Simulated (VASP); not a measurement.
## AlGaN$_{2}$: geometry relaxation (part 3 of 5)

The same run, continued: AlGaN$_{2}$ (P1, 16 atoms in the cell); Kohn-Sham DFT of a periodic cell, LDA, VASP PAW LDA potentials, recommended, no spin polarisation (VASP 6.6.1); cutoff 300 eV, 3×3×3 k-mesh, Gaussian smearing of 0.02 eV. 

Geometry of the input (Å; fractional positions):
```
3.1669  0.0000  5.0784
3.1669  0.0000  -5.0784
-3.1669  5.4852  0.0000
Ga 0.0830  0.5837  0.1667
Ga 0.5830  0.0837  0.1667
Ga 0.1663  0.1670  0.3333
Ga 0.1663  0.1670  0.8333
Al 0.0830  0.5837  0.6667
Al 0.5830  0.0837  0.6667
Al 0.6663  0.6670  0.3333
Al 0.6663  0.6670  0.8333
N  0.2737  0.3930  0.1667
N  0.2737  0.3930  0.6667
N  0.7737  0.8930  0.1667
N  0.7737  0.8930  0.6667
N  0.3570  0.9763  0.3333
N  0.8570  0.4763  0.3333
N  0.3570  0.9763  0.8333
N  0.8570  0.4763  0.8333
```

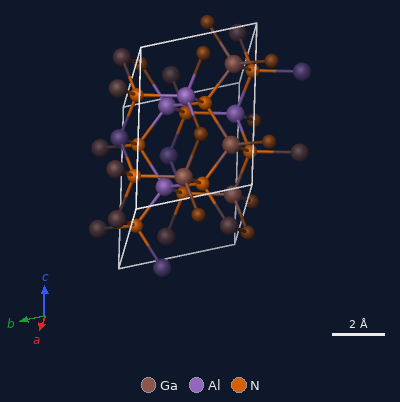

Figure 1. The input geometry (ball-and-stick view of the cell of the calculation, seen at an oblique angle; neighbours outside the cell are drawn fainter).

Parts of OUTCAR, continued:
```
 -----------------------------------------------------------------------------
  energy-cutoff  :      300.00
  volume of cell :      176.43
      direct lattice vectors                 reciprocal lattice vectors
     3.166890920  0.000000000  5.078376730     0.157883556  0.091154114  0.098456658
     3.166890920  0.000000000 -5.078376730     0.157883556  0.091154114 -0.098456658
    -3.166890920  5.485215950  0.000000000     0.000000000  0.182308228  0.000000000

 POSITION                                       TOTAL-FORCE (eV/Angst)
 -----------------------------------------------------------------------------------
      1.58345      0.91420     -2.54281        -0.040178     -0.060380      0.093709
      1.58345      0.91420      2.53557         0.038768     -0.018260      0.129134
     -0.00000      1.82841     -0.00362        -0.031586     -0.043264      0.078003
     -1.58345      4.57101     -0.00362        -0.026598      0.008234      0.096858
      0.00000      3.65681     -2.54281        -0.046733      0.028975      0.025289
      0.00000      3.65681      2.53557         0.044579      0.084586      0.058602
      3.16689      1.82841     -0.00362         0.047414      0.011941      0.063377
      1.58345      4.57101     -0.00362         0.042976      0.037793      0.080389
      1.58345      0.91420     -0.60578         0.693903      0.394456      0.202041
      0.00000      3.65681     -0.60578         0.710754      0.404993     -0.649783
      4.75034      0.91420     -0.60578        -0.704861     -0.405946      0.495892
      3.16689      3.65681     -0.60578        -0.722744     -0.428540     -0.358738
      3.16689      1.82841     -3.14497        -0.005420      0.803096      0.198963
      3.16689      1.82841      1.93340         0.002405      0.809803     -0.669916
      1.58345      4.57101     -3.14497        -0.005497     -0.814268      0.520015
      1.58345      4.57101      1.93340         0.002818     -0.813219     -0.363834
 -----------------------------------------------------------------------------------
    total drift:                                0.000009     -0.000062      0.001979

  FREE ENERGIE OF THE ION-ELECTRON SYSTEM (eV)
  ---------------------------------------------------
  free  energy   TOTEN  =      -121.1415330031 eV

  energy  without entropy=     -121.1415330031  energy(sigma->0) =     -121.14153300

--------------------------------------- Ionic step        2  -------------------------------------------

 number of electron     103.9999905 magnetization

------------------------ aborting loop because EDIFF is reached ----------------------------------------

  FORCE on cell =-STRESS in cart. coord.  units (eV):
  Direction    XX          YY          ZZ          XY          YZ          ZX
  --------------------------------------------------------------------------------------
  Ewald   -2448.48873 -2768.40257 -2234.53454  -209.57397   -20.44340   -13.10195
  Hartree  1032.55441   742.63829  1226.50945  -187.20490   -14.42072    -9.55082
  E(xc)    -535.20097  -535.18167  -534.72179     0.01979    -0.04268    -0.02415
  Local    -177.74038   432.27227  -588.38219   396.91263    34.65555    22.54111
  n-local    63.44831    63.65100    57.10496     0.10109    -0.31069    -0.17513
  augment   499.19885   499.23458   500.36148     0.04462     0.12750     0.07862
  Kinetic  1183.68116  1183.31684  1187.55594    -0.39575     0.46573     0.22208
  Fock        0.00000     0.00000     0.00000     0.00000     0.00000     0.00000
  -------------------------------------------------------------------------------------
  Total       61.6577815     61.7338807     58.0984474     -0.0964856      0.0312983     -0.0102501
  in kB      736.3427110    737.2515186    693.8356718     -1.1522714      0.3737773     -0.1224115
  external PRESSURE =     722.4766338 kB  Pullay stress =       0.0000000 kB

 VOLUME and BASIS-vectors are now :
 -----------------------------------------------------------------------------
  energy-cutoff  :      300.00
  volume of cell :      134.16
      direct lattice vectors                 reciprocal lattice vectors
     2.883173106 -0.000028784  4.661774790     0.173443797  0.100190966  0.107241215
     2.882712036 -0.000848022 -4.661487266     0.173454497  0.100209983 -0.107275980
    -2.883701906  4.991749242  0.000298673     0.000030467  0.200348178 -0.000017606

 POSITION                                       TOTAL-FORCE (eV/Angst)
 -----------------------------------------------------------------------------------
      1.43947      0.82881     -2.32984        -0.157855     -0.198333     -0.138285
      1.44316      0.83107      2.33336         0.130409     -0.061065      0.215578
     -0.00164      1.66187      0.00028        -0.142387      0.344196      0.080136
     -1.44327      4.16001      0.00126        -0.130004     -0.561917      0.207135
     -0.00267      3.32861     -2.33272        -0.114217      0.064319      0.063258
      0.00157      3.33146      2.33038         0.090942      0.217196      0.422340
      2.88477      1.66386     -0.00023         0.147789      0.507488      0.090490
      1.44273      4.16087      0.00068         0.133341     -0.399204      0.138984
      1.47179      0.84893     -0.54698        -0.044110     -0.070488      0.014177
      0.03068      3.34526     -0.58455        -0.069930      0.061201     -0.444282
      4.29331      0.81336     -0.53383         0.044767     -0.012072      0.183701
      2.85067      3.30824     -0.57152         0.068867      0.127793     -0.296308
      2.88230      1.69833     -2.87778         0.031420      0.026883     -0.063263
      2.88288      1.69903      1.74537        -0.009816     -0.023995     -0.166495
      1.44046      4.12321     -2.86342         0.035432     -0.008963     -0.109435
      1.44105      4.12366      1.75907        -0.014649     -0.013038     -0.197732
 -----------------------------------------------------------------------------------
    total drift:                               -0.000252     -0.000655      0.000115

  FREE ENERGIE OF THE ION-ELECTRON SYSTEM (eV)
  ---------------------------------------------------
  free  energy   TOTEN  =      -117.7387397262 eV

  energy  without entropy=     -117.7387397262  energy(sigma->0) =     -117.73873973

--------------------------------------- Ionic step        3  -------------------------------------------

 number of electron     103.9999963 magnetization

------------------------ aborting loop because EDIFF is reached ----------------------------------------

  FORCE on cell =-STRESS in cart. coord.  units (eV):
  Direction    XX          YY          ZZ          XY          YZ          ZX
  --------------------------------------------------------------------------------------
  Ewald   -2289.45781 -2614.71447 -2077.16827  -217.05993    -6.19376    -3.93391
  Hartree  1110.68682   811.93484  1307.45514  -196.81181    -4.13213    -2.71922
  E(xc)    -523.77170  -523.76769  -523.39775     0.00438    -0.00780    -0.00443
  Local    -339.51307   284.59413  -750.65245   413.95681    10.21133     6.58765
  n-local    34.78987    34.83982    29.59734     0.02587    -0.11560    -0.06630
  augment   502.00487   501.99082   502.85034    -0.00514     0.05001     0.03010
  Kinetic  1132.13460  1131.94328  1138.77732    -0.15594     0.18235     0.10020
  Fock        0.00000     0.00000     0.00000     0.00000     0.00000     0.00000
  -------------------------------------------------------------------------------------
  Total       -0.8341653     -0.8870061     -0.2460587     -0.0457715     -0.0056025     -0.0058882
  in kB       -8.3491965     -8.8780821     -2.4628117     -0.4581287     -0.0560759     -0.0589357
  external PRESSURE =      -6.5633634 kB  Pullay stress =       0.0000000 kB

 VOLUME and BASIS-vectors are now :
 -----------------------------------------------------------------------------
  energy-cutoff  :      300.00
  volume of cell :      160.07
      direct lattice vectors                 reciprocal lattice vectors
     3.063110161 -0.000010529  4.925988465     0.163240471  0.094264135  0.101497893
     3.062941507 -0.000310197 -4.925883292     0.163243956  0.094270328 -0.101509216
    -3.063303590  5.304711425  0.000109251     0.000009870  0.188517368 -0.000005734

 POSITION                                       TOTAL-FORCE (eV/Angst)
 -----------------------------------------------------------------------------------
      1.53086      0.88308     -2.46507        -0.043674     -0.052568      0.039512
      1.53206      0.88383      2.46138         0.037258     -0.011955      0.141377
     -0.00054      1.76757     -0.00233        -0.032201      0.060028      0.092609
     -1.53212      4.42066     -0.00200        -0.027471     -0.107192      0.111376
     -0.00089      3.53670     -2.46601        -0.031663      0.017969      0.014883
      0.00049      3.53764      2.46041         0.026337      0.058138      0.109331
      3.06360      1.76819     -0.00249         0.036427      0.101023      0.052755
      1.53189      4.42091     -0.00219         0.031189     -0.072547      0.048924
      1.54128      0.88957     -0.58462         0.575532      0.313182      0.192732
      0.00986      3.54207     -0.59689         0.575235      0.354621     -0.628557
      4.58451      0.87810     -0.58032        -0.574404     -0.343827      0.475175
      3.05260      3.53013     -0.59263        -0.574640     -0.318214     -0.344950
      3.06280      1.77929     -3.04758         0.003802      0.688180      0.167188
      3.06299      1.77953      1.86579        -0.002396      0.669320     -0.570400
      1.53116      4.40878     -3.04289         0.003589     -0.682843      0.418881
      1.53136      4.40894      1.87026        -0.002920     -0.673313     -0.320835
 -----------------------------------------------------------------------------------
    total drift:                               -0.000180     -0.000226     -0.002898

  FREE ENERGIE OF THE ION-ELECTRON SYSTEM (eV)
  ---------------------------------------------------
  free  energy   TOTEN  =      -122.7061303923 eV

  energy  without entropy=     -122.7061303923  energy(sigma->0) =     -122.70613039

[... ionic steps 4 to 17 ...]

--------------------------------------- Ionic step       18  -------------------------------------------

 number of electron     103.9999970 magnetization

------------------------ aborting loop because EDIFF is reached ----------------------------------------

  FORCE on cell =-STRESS in cart. coord.  units (eV):
  Direction    XX          YY          ZZ          XY          YZ          ZX
  --------------------------------------------------------------------------------------
  Ewald   -2320.54152 -2614.08688 -2100.21595  -198.31651   -16.43109   -10.22395
  Hartree  1085.23672   814.91952  1278.77871  -180.41691   -11.99176    -7.48920
  E(xc)    -523.94360  -523.91883  -523.66350     0.01986    -0.03274    -0.01919
  Local    -284.37089   279.60167  -699.40898   378.83658    28.29583    17.63328
  n-local    33.94897    34.00019    30.42324     0.00165    -0.17641    -0.12332
  augment   502.39589   502.45532   503.03877     0.01009     0.05637     0.02948
  Kinetic  1133.79953  1133.56208  1137.57430    -0.13072     0.28628     0.19557
  Fock        0.00000     0.00000     0.00000     0.00000     0.00000     0.00000
  -------------------------------------------------------------------------------------
  Total       -0.0195944     -0.0116484     -0.0180929      0.0040320      0.0064756      0.0026614
  in kB       -0.1967336     -0.1169537     -0.1816582      0.0404824      0.0650171      0.0267215
  external PRESSURE =      -0.1651152 kB  Pullay stress =       0.0000000 kB

 VOLUME and BASIS-vectors are now :
 -----------------------------------------------------------------------------
  energy-cutoff  :      300.00
  volume of cell :      159.57
      direct lattice vectors                 reciprocal lattice vectors
     3.055544909 -0.000018110  4.935553249     0.163665846  0.094551010  0.101288213
     3.055890659 -0.002222527 -4.935764712     0.163658852  0.094596500 -0.101318988
    -3.057658129  5.291357340  0.001293556     0.000069302  0.189027482 -0.000042210

 POSITION                                       TOTAL-FORCE (eV/Angst)
 -----------------------------------------------------------------------------------
      1.52180      0.87437     -2.47355        -0.002880     -0.005369     -0.005547
      1.53182      0.88139      2.48631         0.001704     -0.004102     -0.000380
      0.00146      1.77371      0.00810         0.002776      0.001407     -0.000431
     -1.52725      4.39934      0.00963         0.000386      0.001839      0.002206
     -0.00644      3.52757     -2.48008        -0.001742      0.005308     -0.003672
      0.00284      3.53442      2.47999         0.000803      0.009141      0.004062
      3.05519      1.77056     -0.00209         0.001498      0.003971     -0.004993
      1.52577      4.39802     -0.00243         0.002317      0.000266     -0.000360
      1.55306      0.89216     -0.58193        -0.000237     -0.001075     -0.000069
      0.02448      3.54544     -0.63725         0.001356     -0.000498      0.002395
      4.55766      0.86296     -0.55224        -0.000159     -0.001943      0.001104
      3.02798      3.51295     -0.60719        -0.001107     -0.000824      0.001969
      3.05797      1.79834     -3.04193        -0.001151     -0.001241      0.000111
      3.05171      1.79558      1.84440        -0.001130     -0.000110      0.001590
      1.52967      4.37400     -3.03270        -0.000636     -0.002572      0.000391
      1.52266      4.37106      1.85337        -0.001799     -0.004199      0.001626
 -----------------------------------------------------------------------------------
    total drift:                               -0.000572     -0.000996     -0.000774

  FREE ENERGIE OF THE ION-ELECTRON SYSTEM (eV)
  ---------------------------------------------------
  free  energy   TOTEN  =      -122.8073311447 eV

  energy  without entropy=     -122.8073311447  energy(sigma->0) =     -122.80733114

--------------------------------------- Ionic step       19  -------------------------------------------

 number of electron     103.9999970 magnetization

------------------------ aborting loop because EDIFF is reached ----------------------------------------

  FORCE on cell =-STRESS in cart. coord.  units (eV):
  Direction    XX          YY          ZZ          XY          YZ          ZX
  --------------------------------------------------------------------------------------
  Ewald   -2320.53109 -2614.07166 -2100.23343  -198.31808   -16.43590   -10.22512
  Hartree  1085.23902   814.92702  1278.77094  -180.41731   -11.99440    -7.48926
  E(xc)    -523.94322  -523.91847  -523.66301     0.01985    -0.03276    -0.01920
  Local    -284.38082   279.58203  -699.38271   378.83833    28.30301    17.63436
  n-local    33.95022    34.00151    30.42288     0.00160    -0.17631    -0.12330
  augment   502.39686   502.45681   503.03932     0.01006     0.05596     0.02925
  Kinetic  1133.79844  1133.56046  1137.57494    -0.13060     0.28664     0.19578
  Fock        0.00000     0.00000     0.00000     0.00000     0.00000     0.00000
  -------------------------------------------------------------------------------------
  Total       -0.0170144     -0.0087234     -0.0174916      0.0038566      0.0062358      0.0025115
  in kB       -0.1708287     -0.0875854     -0.1756203      0.0387210      0.0626087      0.0252160
  external PRESSURE =      -0.1446781 kB  Pullay stress =       0.0000000 kB

 VOLUME and BASIS-vectors are now :
 -----------------------------------------------------------------------------
  energy-cutoff  :      300.00
  volume of cell :      159.58
      direct lattice vectors                 reciprocal lattice vectors
     3.055547239 -0.000024736  4.935548143     0.163665601  0.094550841  0.101288519
     3.055900271 -0.002215934 -4.935764112     0.163658458  0.094596058 -0.101318799
    -3.057664127  5.291374472  0.001288722     0.000069302  0.189026871 -0.000041957

 POSITION                                       TOTAL-FORCE (eV/Angst)
```

(Continued in part 4 of 5.)

Time and hardware: the LDA cell relaxation behind this (16 atoms in its input) took 18 min (wall time) on one MPI rank of Intel Xeon Platinum 8488C (Sapphire Rapids). The command was `mpirun -np 1 vasp_std > vasp.out`. The host was shared with other jobs.

A second look at the settings:

There is a fault in the input of the VASP run above. ENCUT = 300 eV lies below the default cutoff (ENMAX) of the N potential. An incomplete basis shows most in the stress, where it acts as a false pressure (Pulay stress), and so also in a relaxed cell. The usual choice for stresses is about 1.3 times the largest ENMAX.

So the calculation was run again with this line in the INCAR, and nothing else changed:

```
ENCUT = 520
```

|  | first run | second run |
| --- | --- | --- |
| relaxed volume per atom (Å³) | 9.97 | 10.68 |
| relaxed length of the first cell vector (Å) | 5.805 | 5.946 |
| relaxed length of the third cell vector (Å) | 6.111 | 6.247 |
| gap on the k mesh (eV) | 3.63 | 3.18 |

With the change the relaxed volume per atom grows by 0.71 Å³ (7.1 %) and the gap falls by 0.45 eV. As far as this setting goes, the second run's values are the better ones. The other settings and the input cell are as before, and weren't tested. The table's cell vectors are those of the input file, which needn't be the axes named or drawn above.

Both runs used VASP 6.6.1, the later one in a build with local bug fixes that don't change this comparison. The second took 21 min on one core of an Intel Xeon 6975P-C, on a shared host.
